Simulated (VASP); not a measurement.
## Geometry relaxation, with input and output: Ga4As3N (part 5 of 6)

Ga4As3N (Cm, 8 atoms in the cell); Kohn-Sham DFT of a periodic cell, PBEsol, VASP PAW PBE potentials, recommended, no spin polarisation (VASP 6.6.1); cutoff 200 eV, 7×7×4 k-mesh, Gaussian smearing of 0.02 eV. 

Geometry of the input (Å; fractional positions):
```
0.0000  -2.7197  -2.7197
2.7197  5.4394  -2.7197
5.4394  -2.7197  2.7197
Ga 0.7500  0.5000  0.2500
Ga 0.5000  0.0000  0.5000
Ga 0.2500  0.5000  0.7500
Ga 0.0000  0.0000  0.0000
N  0.9375  0.8750  0.3125
As 0.6875  0.3750  0.5625
As 0.4375  0.8750  0.8125
As 0.1875  0.3750  0.0625
```

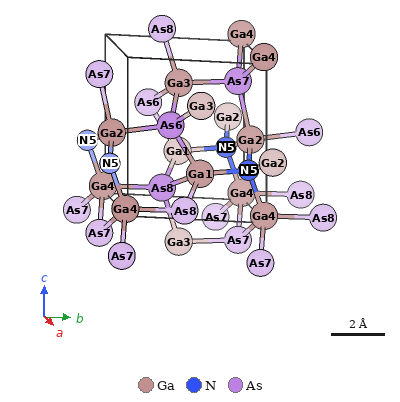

The geometry at step 13, counting from 0 (ball-and-stick view of the cell of the calculation, seen slightly off an axis; neighbours outside the cell are drawn fainter; atoms are numbered from 1 in the order of the input).

Parts of OUTCAR, continued
```
 k-point     4 :       0.4286    0.0000    0.0000
  band No.  band energies     occupation
      1     -11.1180      2.00000
      2      -9.5250      2.00000
      3      -9.4311      2.00000
      4      -9.3616      2.00000
      5      -9.3492      2.00000
      6      -9.3144      2.00000
      7      -9.2982      2.00000
      8      -9.2556      2.00000
      9      -9.1583      2.00000
     10      -9.1492      2.00000
     11      -9.1223      2.00000
     12      -9.1016      2.00000
     13      -9.0642      2.00000
     14      -8.9708      2.00000
     15      -8.9648      2.00000
     16      -8.9315      2.00000
     17      -8.9175      2.00000
     18      -8.8807      2.00000
     19      -8.8138      2.00000
     20      -8.7953      2.00000
     21      -8.0197      2.00000
     22      -5.9057      2.00000
     23      -4.9271      2.00000
     24      -4.5529      2.00000
     25      -1.6678      2.00000
     26      -1.1291      2.00000
     27      -1.0007      2.00000
     28       0.1661      2.00000
     29       0.8213      2.00000
     30       1.1537      2.00000
     31       1.9301      2.00000
     32       2.2223      2.00000
     33       2.7784      2.00000
     34       3.1021      2.00000
     35       3.5030      2.00000
     36       4.5193      2.00000
     37       8.5927      0.00000
     38       9.0225      0.00000
     39       9.5854      0.00000
     40       9.9479      0.00000
     41      10.3227      0.00000
     42      10.6611      0.00000
     43      11.4516      0.00000

 k-point     5 :       0.0000    0.1429    0.0000
  band No.  band energies     occupation
      1     -11.3328      2.00000
      2      -9.5489      2.00000
      3      -9.4447      2.00000
      4      -9.3944      2.00000
      5      -9.3659      2.00000
      6      -9.3352      2.00000
      7      -9.2899      2.00000
      8      -9.1905      2.00000
      9      -9.1810      2.00000
     10      -9.1543      2.00000
     11      -9.1134      2.00000
     12      -9.1056      2.00000
     13      -9.0324      2.00000
     14      -8.9851      2.00000
     15      -8.9724      2.00000
     16      -8.9442      2.00000
     17      -8.9404      2.00000
     18      -8.8740      2.00000
     19      -8.8166      2.00000
     20      -8.7827      2.00000
     21      -8.6489      2.00000
     22      -7.0498      2.00000
     23      -5.5862      2.00000
     24      -5.0636      2.00000
     25      -1.8134      2.00000
     26      -1.3692      2.00000
     27      -0.9157      2.00000
     28       1.6327      2.00000
     29       1.6447      2.00000
     30       2.6369      2.00000
     31       4.0551      2.00000
     32       4.1526      2.00000
     33       4.5012      2.00000
     34       5.2763      2.00000
     35       6.2642      2.00000
     36       6.3633      1.76034
     37       6.5409      0.00000
     38       8.4149      0.00000
     39       9.2456      0.00000
     40       9.4935      0.00000
     41      10.0501      0.00000
     42      10.5427      0.00000
     43      11.0364      0.00000

 [... the levels of 18 k-points are left out ...]

 k-point    24 :       0.0000    0.1429    0.2500
  band No.  band energies     occupation
      1     -11.3244      2.00000
      2      -9.5424      2.00000
      3      -9.4475      2.00000
      4      -9.4000      2.00000
      5      -9.3752      2.00000
      6      -9.3402      2.00000
      7      -9.2891      2.00000
      8      -9.1849      2.00000
      9      -9.1803      2.00000
     10      -9.1576      2.00000
     11      -9.1105      2.00000
     12      -9.1093      2.00000
     13      -9.0321      2.00000
     14      -9.0156      2.00000
     15      -8.9777      2.00000
     16      -8.9422      2.00000
     17      -8.9233      2.00000
     18      -8.8835      2.00000
     19      -8.8228      2.00000
     20      -8.7857      2.00000
     21      -8.5403      2.00000
     22      -7.1010      2.00000
     23      -6.1570      2.00000
     24      -4.8176      2.00000
     25      -1.5169      2.00000
     26      -1.1435      2.00000
     27      -0.2554      2.00000
     28       1.0124      2.00000
     29       1.6645      2.00000
     30       2.6077      2.00000
     31       3.7220      2.00000
     32       4.2080      2.00000
     33       4.3182      2.00000
     34       5.1751      2.00000
     35       5.3771      2.00000
     36       5.8551      2.00000
     37       7.0411      0.00000
     38       8.7724      0.00000
     39       9.2931      0.00000
     40       9.8650      0.00000
     41      10.1687      0.00000
     42      10.4947      0.00000
     43      11.4813      0.00000

 [... further k-points ...]

------------------------ aborting loop because EDIFF is reached ----------------------------------------

  FORCE on cell =-STRESS in cart. coord.  units (eV):
  Direction    XX          YY          ZZ          XY          YZ          ZX
  --------------------------------------------------------------------------------------
  -------------------------------------------------------------------------------------
  Total       -0.0121981     -0.0175149     -0.0175149     -0.0126534      0.0014314      0.0126532
  in kB       -0.1486357     -0.2134220     -0.2134220     -0.1541830      0.0174418      0.1541807
  external PRESSURE =      -0.1918266 kB  Pullay stress =       0.0000000 kB

 VOLUME and BASIS-vectors are now :
 -----------------------------------------------------------------------------
  energy-cutoff  :      200.00
  volume of cell :      131.49
      direct lattice vectors                 reciprocal lattice vectors
    -0.000000000 -2.543125162 -2.543125162     0.049511153 -0.147540586 -0.245676395
     2.520537305  5.094889638 -2.551764477     0.099022305  0.098135809 -0.098135809
     5.073874347 -2.559854247  2.559854247     0.147896959 -0.048750708  0.048750708

 POSITION                                       TOTAL-FORCE (eV/Angst)
 -----------------------------------------------------------------------------------
      2.73239      0.22134     -2.76446         0.002701      0.001803     -0.001803
      4.74120      2.54903     -2.54903         0.003983      0.003794     -0.003794
      5.02127     -0.08535      0.08535         0.001147      0.000079     -0.000079
      2.69254      2.38662     -4.92975        -0.007952     -0.000512      0.000512
      3.84382      1.29832     -3.84144        -0.000445     -0.006538      0.006538
      3.64598     -1.26613     -1.27699         0.001688      0.003016     -0.003016
      6.30773      1.27928     -1.27928         0.000916      0.001626     -0.001626
      1.36812      1.23943     -1.23943        -0.002038     -0.003268      0.003268
 -----------------------------------------------------------------------------------
    total drift:                               -0.004017     -0.000662      0.000609

  FREE ENERGIE OF THE ION-ELECTRON SYSTEM (eV)
  ---------------------------------------------------
  free  energy   TOTEN  =       -41.8267718198 eV

  energy  without entropy=      -41.8264934502  energy(sigma->0) =      -41.82663264

 reached required accuracy - stopping structural energy minimisation
```

CONTCAR
```
Ga4As3N
   1.00000000000000
    -0.0000000000000000   -2.5431251616310067   -2.5431251616310067
     2.5205373054679998    5.0948896384596374   -2.5517644768286307
     5.0738743470949244   -2.5598542465407794    2.5598542465407794
  Ga              N               As
     4     1     3
Direct
     0.7817903620996133    0.5635807241992272    0.2585517659063296
     0.4848931812730150    0.9697863625460299    0.4526760608590117
     0.2402325279172097    0.4804650558344192    0.7509522354274674
     0.9923098007851030    0.9846196015702057    0.0415402257144539
     0.9425093836038274    0.8850187672076556    0.3179230728925158
     0.6810493818594571    0.3620987637189143    0.5386993910643860
     0.4378456665228621    0.8756913330457242    0.8081628287165918
     0.1893696959389120    0.3787393918778240    0.0814944194192437

  0.00000000E+00  0.00000000E+00  0.00000000E+00
  0.00000000E+00  0.00000000E+00  0.00000000E+00
  0.00000000E+00  0.00000000E+00  0.00000000E+00
  0.00000000E+00  0.00000000E+00  0.00000000E+00
  0.00000000E+00  0.00000000E+00  0.00000000E+00
  0.00000000E+00  0.00000000E+00  0.00000000E+00
  0.00000000E+00  0.00000000E+00  0.00000000E+00
  0.00000000E+00  0.00000000E+00  0.00000000E+00
```

Trajectory as extended XYZ (Å, eV, eV/Å), 23 of the 37 frames kept, from step=0 to step=36
```
8
Lattice="0.0000 -2.7197 -2.7197 2.7197 5.4394 -2.7197 5.4394 -2.7197 2.7197" Properties=species:S:1:pos:R:3:forces:R:3 step=0 energy=-35.97001
Ga    2.7197    0.0000   -2.7197    1.4992   1.5133  -1.5133
Ga    2.7197   -2.7197    0.0000   -3.1683   0.0468  -0.0468
Ga    5.4394    0.0000    0.0000   -0.0319  -0.0497   0.0497
Ga    0.0000    0.0000    0.0000    1.5512  -1.5436   1.5436
N     4.0795    1.3598   -4.0795   -0.0543  -0.0073   0.0073
As    4.0795   -1.3598   -1.3598   -0.0625   0.1172  -0.1172
As    6.7992    1.3598   -1.3598    0.0229  -0.1616   0.1616
As    1.3598    1.3598   -1.3598    0.2436   0.0848  -0.0848
8
Lattice="0.0000 -2.5808 -2.5808 2.5783 5.1592 -2.5784 5.1580 -2.5797 2.5797" Properties=species:S:1:pos:R:3:forces:R:3 step=2 energy=-39.25378
Ga    2.5755   -0.0039   -2.5769    2.2292   2.2522  -2.2522
Ga    2.5854   -2.5803   -0.0005   -4.7191   0.0652  -0.0652
Ga    5.1577   -0.0003    0.0003   -0.0641  -0.0677   0.0677
Ga    5.1549   -2.5767    2.5767    2.2989  -2.2879   2.2879
N     3.8679    1.2887   -3.8695   -0.0328  -0.0058   0.0058
As    3.8683   -1.2909   -1.2899   -0.1178   0.1560  -0.1560
As    6.4468    1.2895   -1.2895    0.0266  -0.2271   0.2271
As    1.2887    1.2894   -1.2894    0.3792   0.1150  -0.1150
8
Lattice="0.0000 -2.5646 -2.5646 2.5618 5.1267 -2.5620 5.1252 -2.5634 2.5634" Properties=species:S:1:pos:R:3:forces:R:3 step=3 energy=-39.31931
Ga    2.5609   -0.0022   -2.5624    2.3191   2.3461  -2.3461
Ga    2.5653   -2.5640   -0.0006   -4.8694   0.0666  -0.0666
Ga    5.1249   -0.0004    0.0004   -0.0732  -0.0763   0.0763
Ga    5.1240   -2.5623    2.5623    2.3920  -2.3776   2.3776
N     3.8433    1.2804   -3.8450   -0.0404  -0.0048   0.0048
As    3.8437   -1.2827   -1.2819   -0.1544   0.1478  -0.1478
As    6.4058    1.2811   -1.2811    0.0265  -0.2074   0.2074
As    1.2808    1.2813   -1.2813    0.3998   0.1055  -0.1055
8
Lattice="0.0000 -2.5451 -2.5451 2.5290 5.0762 -2.5311 5.0658 -2.5384 2.5384" Properties=species:S:1:pos:R:3:forces:R:3 step=5 energy=-41.16676
Ga    2.6320    0.0972   -2.6423    1.2684   1.3643  -1.3643
Ga    4.8501    2.5375   -2.5375   -1.5034   0.1194  -0.1194
Ga    5.0606   -0.0054    0.0054   -0.3168  -0.4018   0.4018
Ga    2.6334    2.4272   -4.9723    1.3575  -1.1757   1.1757
N     3.7940    1.2622   -3.8073   -0.1180   0.0055  -0.0055
As    3.7907   -1.2677   -1.2773   -1.5437  -0.3093   0.3093
As    6.3300    1.2571   -1.2571    0.2141   0.9213  -0.9213
As    1.2825    1.2721   -1.2721    0.6419  -0.5237   0.5237
8
Lattice="-0.0000 -2.5945 -2.5945 2.5651 5.1880 -2.5934 5.1791 -2.6101 2.6101" Properties=species:S:1:pos:R:3:forces:R:3 step=7 energy=-41.42320
Ga    2.7791    0.2039   -2.7984   -0.3936  -0.4505   0.4505
Ga    4.7676    2.6006   -2.6006    0.7012  -0.0149   0.0149
Ga    5.1397   -0.0457    0.0457    0.2346  -0.1005   0.1005
Ga    2.7786    2.3938   -4.9883   -0.5433   0.4234  -0.4234
N     3.8820    1.2917   -3.8862    0.3525   0.0304  -0.0304
As    3.7571   -1.3131   -1.2814   -0.4983   0.1221  -0.1221
As    6.4769    1.3304   -1.3304   -0.1654  -0.1025   0.1025
As    1.3589    1.2654   -1.2654    0.3123   0.0927  -0.0927
8
Lattice="-0.0000 -2.5653 -2.5653 2.5389 5.1196 -2.5543 5.1073 -2.5678 2.5678" Properties=species:S:1:pos:R:3:forces:R:3 step=8 energy=-41.67920
Ga    2.7251    0.1771   -2.7424   -0.1189  -0.0906   0.0906
Ga    4.7353    2.5628   -2.5628    0.5772   0.0805  -0.0805
Ga    5.0841   -0.0264    0.0264   -0.0173  -0.2732   0.2732
Ga    2.7263    2.3741   -4.9394   -0.1646   0.2173  -0.2173
N     3.8254    1.2722   -3.8375    0.4132   0.0165  -0.0165
As    3.7617   -1.2864   -1.2789   -1.3165  -0.1453   0.1453
As    6.3841    1.2870   -1.2870    0.0539   0.5244  -0.5244
As    1.3210    1.2669   -1.2669    0.5729  -0.3297   0.3297
8
Lattice="-0.0000 -2.5432 -2.5432 2.5122 5.0842 -2.5410 5.0753 -2.5587 2.5587" Properties=species:S:1:pos:R:3:forces:R:3 step=10 energy=-41.80064
Ga    2.7073    0.1840   -2.7272    0.0387   0.0028  -0.0028
Ga    4.7031    2.5480   -2.5480    0.1391  -0.1546   0.1546
Ga    5.0415   -0.0468    0.0468    0.0626  -0.1181   0.1181
Ga    2.7034    2.3615   -4.9047   -0.2044   0.0738  -0.0738
N     3.8103    1.2654   -3.8086    0.2506   0.0253  -0.0253
As    3.6675   -1.2877   -1.2555   -0.1563   0.0996  -0.0996
As    6.3412    1.3035   -1.3035   -0.2292   0.0050  -0.0050
As    1.3374    1.2393   -1.2393    0.0989   0.0662  -0.0662
8
Lattice="-0.0000 -2.5477 -2.5477 2.5254 5.1003 -2.5527 5.0793 -2.5605 2.5605" Properties=species:S:1:pos:R:3:forces:R:3 step=11 energy=-41.80760
Ga    2.7179    0.1900   -2.7377    0.1202   0.1552  -0.1552
Ga    4.7242    2.5552   -2.5552    0.0469  -0.0502   0.0502
Ga    5.0527   -0.0480    0.0480   -0.0723  -0.0112   0.0112
Ga    2.7092    2.3757   -4.9234   -0.0522   0.0279  -0.0279
N     3.8355    1.2759   -3.8236   -0.0231   0.0164  -0.0164
As    3.6594   -1.2832   -1.2645    0.1099   0.0202  -0.0202
As    6.3481    1.3187   -1.3187   -0.1455  -0.1709   0.1709
As    1.3505    1.2444   -1.2444    0.0161   0.0125  -0.0125
8
Lattice="-0.0000 -2.5433 -2.5433 2.5177 5.0908 -2.5475 5.0727 -2.5586 2.5586" Properties=species:S:1:pos:R:3:forces:R:3 step=13 energy=-41.81361
Ga    2.7161    0.1933   -2.7366    0.0679   0.0894  -0.0894
Ga    4.7175    2.5452   -2.5452    0.0203   0.0064  -0.0064
Ga    5.0428   -0.0528    0.0528   -0.1091  -0.0529   0.0529
Ga    2.6966    2.3728   -4.9160    0.0217  -0.0042   0.0042
N     3.8303    1.2731   -3.8164   -0.0286   0.0973  -0.0973
As    3.6522   -1.2806   -1.2627    0.0742   0.0080  -0.0080
As    6.3282    1.3097   -1.3097   -0.0482  -0.1354   0.1354
As    1.3497    1.2427   -1.2427    0.0019  -0.0086   0.0086
8
Lattice="-0.0000 -2.5436 -2.5436 2.5164 5.0933 -2.5496 5.0773 -2.5625 2.5625" Properties=species:S:1:pos:R:3:forces:R:3 step=15 energy=-41.81817
Ga    2.7231    0.2008   -2.7444    0.0096   0.0133  -0.0133
Ga    4.7239    2.5415   -2.5415    0.0153   0.0727  -0.0727
Ga    5.0409   -0.0605    0.0605   -0.1059  -0.0898   0.0898
Ga    2.6907    2.3769   -4.9205    0.0734  -0.0083   0.0083
N     3.8358    1.2786   -3.8222   -0.0593   0.1233  -0.1233
As    3.6522   -1.2795   -1.2642    0.0260   0.0106  -0.0106
As    6.3208    1.3012   -1.3012    0.0516  -0.1086   0.1086
As    1.3539    1.2437   -1.2437   -0.0108  -0.0133   0.0133
8
Lattice="-0.0000 -2.5445 -2.5445 2.5164 5.0960 -2.5515 5.0815 -2.5654 2.5654" Properties=species:S:1:pos:R:3:forces:R:3 step=16 energy=-41.81914
Ga    2.7277    0.2049   -2.7495   -0.0242  -0.0314   0.0314
Ga    4.7284    2.5406   -2.5406    0.0212   0.1015  -0.1015
Ga    5.0410   -0.0648    0.0648   -0.0910  -0.1112   0.1112
Ga    2.6889    2.3796   -4.9241    0.0880  -0.0037   0.0037
N     3.8394    1.2823   -3.8268   -0.0682   0.1257  -0.1257
As    3.6540   -1.2794   -1.2651   -0.0099   0.0179  -0.0179
As    6.3193    1.2966   -1.2966    0.0965  -0.0888   0.0888
As    1.3563    1.2444   -1.2444   -0.0124  -0.0100   0.0100
8
Lattice="-0.0000 -2.5414 -2.5414 2.5179 5.0913 -2.5499 5.0752 -2.5602 2.5602" Properties=species:S:1:pos:R:3:forces:R:3 step=18 energy=-41.82418
Ga    2.7333    0.2133   -2.7546   -0.0435  -0.0136   0.0136
Ga    4.7335    2.5401   -2.5401    0.0196   0.0889  -0.0889
Ga    5.0269   -0.0737    0.0737   -0.0240  -0.0696   0.0696
Ga    2.6894    2.3801   -4.9214    0.0271   0.0655  -0.0655
N     3.8405    1.2942   -3.8355   -0.0079  -0.0194   0.0194
As    3.6498   -1.2729   -1.2685   -0.0705   0.0135  -0.0135
As    6.3092    1.2853   -1.2853    0.0753  -0.0219   0.0219
As    1.3601    1.2434   -1.2434    0.0239  -0.0434   0.0434
8
Lattice="-0.0000 -2.5429 -2.5429 2.5195 5.0940 -2.5511 5.0782 -2.5615 2.5615" Properties=species:S:1:pos:R:3:forces:R:3 step=20 energy=-41.82571
Ga    2.7365    0.2161   -2.7589   -0.0353   0.0092  -0.0092
Ga    4.7397    2.5438   -2.5438    0.0057   0.0360  -0.0360
Ga    5.0251   -0.0802    0.0802    0.0050  -0.0395   0.0395
Ga    2.6913    2.3838   -4.9267    0.0057   0.0431  -0.0431
N     3.8436    1.2988   -3.8417   -0.0063  -0.0622   0.0622
As    3.6495   -1.2718   -1.2710   -0.0322   0.0286  -0.0286
As    6.3122    1.2802   -1.2802    0.0190   0.0068  -0.0068
As    1.3632    1.2427   -1.2427    0.0386  -0.0220   0.0220
8
Lattice="-0.0000 -2.5432 -2.5432 2.5198 5.0946 -2.5514 5.0790 -2.5618 2.5618" Properties=species:S:1:pos:R:3:forces:R:3 step=21 energy=-41.82578
Ga    2.7371    0.2165   -2.7597   -0.0335   0.0133  -0.0133
Ga    4.7408    2.5446   -2.5446    0.0027   0.0255  -0.0255
Ga    5.0251   -0.0814    0.0814    0.0098  -0.0335   0.0335
Ga    2.6917    2.3846   -4.9278    0.0026   0.0369  -0.0369
N     3.8443    1.2995   -3.8428   -0.0073  -0.0680   0.0680
As    3.6495   -1.2717   -1.2715   -0.0231   0.0317  -0.0317
As    6.3130    1.2793   -1.2793    0.0078   0.0111  -0.0111
As    1.3638    1.2426   -1.2426    0.0410  -0.0169   0.0169
8
Lattice="-0.0000 -2.5422 -2.5422 2.5182 5.0925 -2.5503 5.0763 -2.5609 2.5609" Properties=species:S:1:pos:R:3:forces:R:3 step=23 energy=-41.82637
Ga    2.7349    0.2176   -2.7598   -0.0247   0.0168  -0.0168
Ga    4.7393    2.5452   -2.5452   -0.0091  -0.0064   0.0064
Ga    5.0210   -0.0847    0.0847    0.0148  -0.0128   0.0128
Ga    2.6903    2.3858   -4.9279    0.0113  -0.0060   0.0060
N     3.8420    1.2981   -3.8403   -0.0027  -0.0310   0.0310
As    3.6458   -1.2697   -1.2724    0.0073   0.0285  -0.0285
As    6.3096    1.2771   -1.2771   -0.0254   0.0169  -0.0169
As    1.3650    1.2410   -1.2410    0.0284  -0.0060   0.0060
8
Lattice="-0.0000 -2.5429 -2.5429 2.5202 5.0948 -2.5520 5.0759 -2.5608 2.5608" Properties=species:S:1:pos:R:3:forces:R:3 step=25 energy=-41.82662
Ga    2.7349    0.2194   -2.7623   -0.0160   0.0160  -0.0160
Ga    4.7413    2.5477   -2.5477   -0.0011  -0.0005   0.0005
Ga    5.0217   -0.0853    0.0853    0.0119   0.0065  -0.0065
Ga    2.6927    2.3880   -4.9309    0.0084  -0.0165   0.0165
N     3.8436    1.2983   -3.8412   -0.0049  -0.0045   0.0045
As    3.6459   -1.2678   -1.2750    0.0117   0.0072  -0.0072
As    6.3104    1.2788   -1.2788   -0.0216   0.0014  -0.0014
As    1.3675    1.2412   -1.2412    0.0116  -0.0096   0.0096
8
Lattice="-0.0000 -2.5430 -2.5430 2.5206 5.0952 -2.5522 5.0759 -2.5608 2.5608" Properties=species:S:1:pos:R:3:forces:R:3 step=26 energy=-41.82663
Ga    2.7349    0.2198   -2.7627   -0.0148   0.0160  -0.0160
Ga    4.7416    2.5481   -2.5481    0.0002   0.0009  -0.0009
Ga    5.0218   -0.0854    0.0854    0.0114   0.0096  -0.0096
Ga    2.6931    2.3884   -4.9314    0.0081  -0.0181   0.0181
N     3.8439    1.2983   -3.8413   -0.0052  -0.0001   0.0001
As    3.6459   -1.2675   -1.2755    0.0123   0.0034  -0.0034
As    6.3105    1.2791   -1.2791   -0.0209  -0.0015   0.0015
As    1.3679    1.2412   -1.2412    0.0089  -0.0103   0.0103
```

(Continued in part 6 of 6.)

Cost: the PBEsol cell relaxation behind this (8 atoms in its input) took 20 min of wall time on 2 MPI ranks of AMD EPYC 7R13 (Zen 3). Launch command: `mpirun -np 2 vasp_std > vasp.out`. The host was shared, so the time is rough.

Checking the settings:

A setting needs another look in the VASP run above. ENCUT = 200 eV lies below the default cutoff (ENMAX) of the N potential. An incomplete basis shows most in the stress, where it acts as a false pressure (Pulay stress), and so also in a relaxed cell. The usual choice for stresses is about 1.3 times the largest ENMAX.

The run was repeated with this line in the INCAR, and nothing else changed:

```
ENCUT = 520
```

|  | first run | second run |
| --- | --- | --- |
| relaxed volume per atom (Å³) | 16.44 | 19.42 |
| relaxed length of the first cell vector (Å) | 3.597 | 3.805 |
| relaxed length of the second cell vector (Å) | 6.231 | 6.568 |
| relaxed length of the third cell vector (Å) | 6.233 | 6.604 |

With the change the relaxed volume per atom grows by 2.98 Å³ (18 %). As far as this setting goes, the second run's values are the better ones. The other settings and the input cell are as before, and weren't tested. The table's cell vectors are those of the input file, which needn't be the axes named or drawn above.

Both runs used VASP 6.6.1, the later one in a build with local bug fixes that don't change this comparison. The second took 131 min on one core of an Intel Xeon Platinum 8375C, on a shared host.
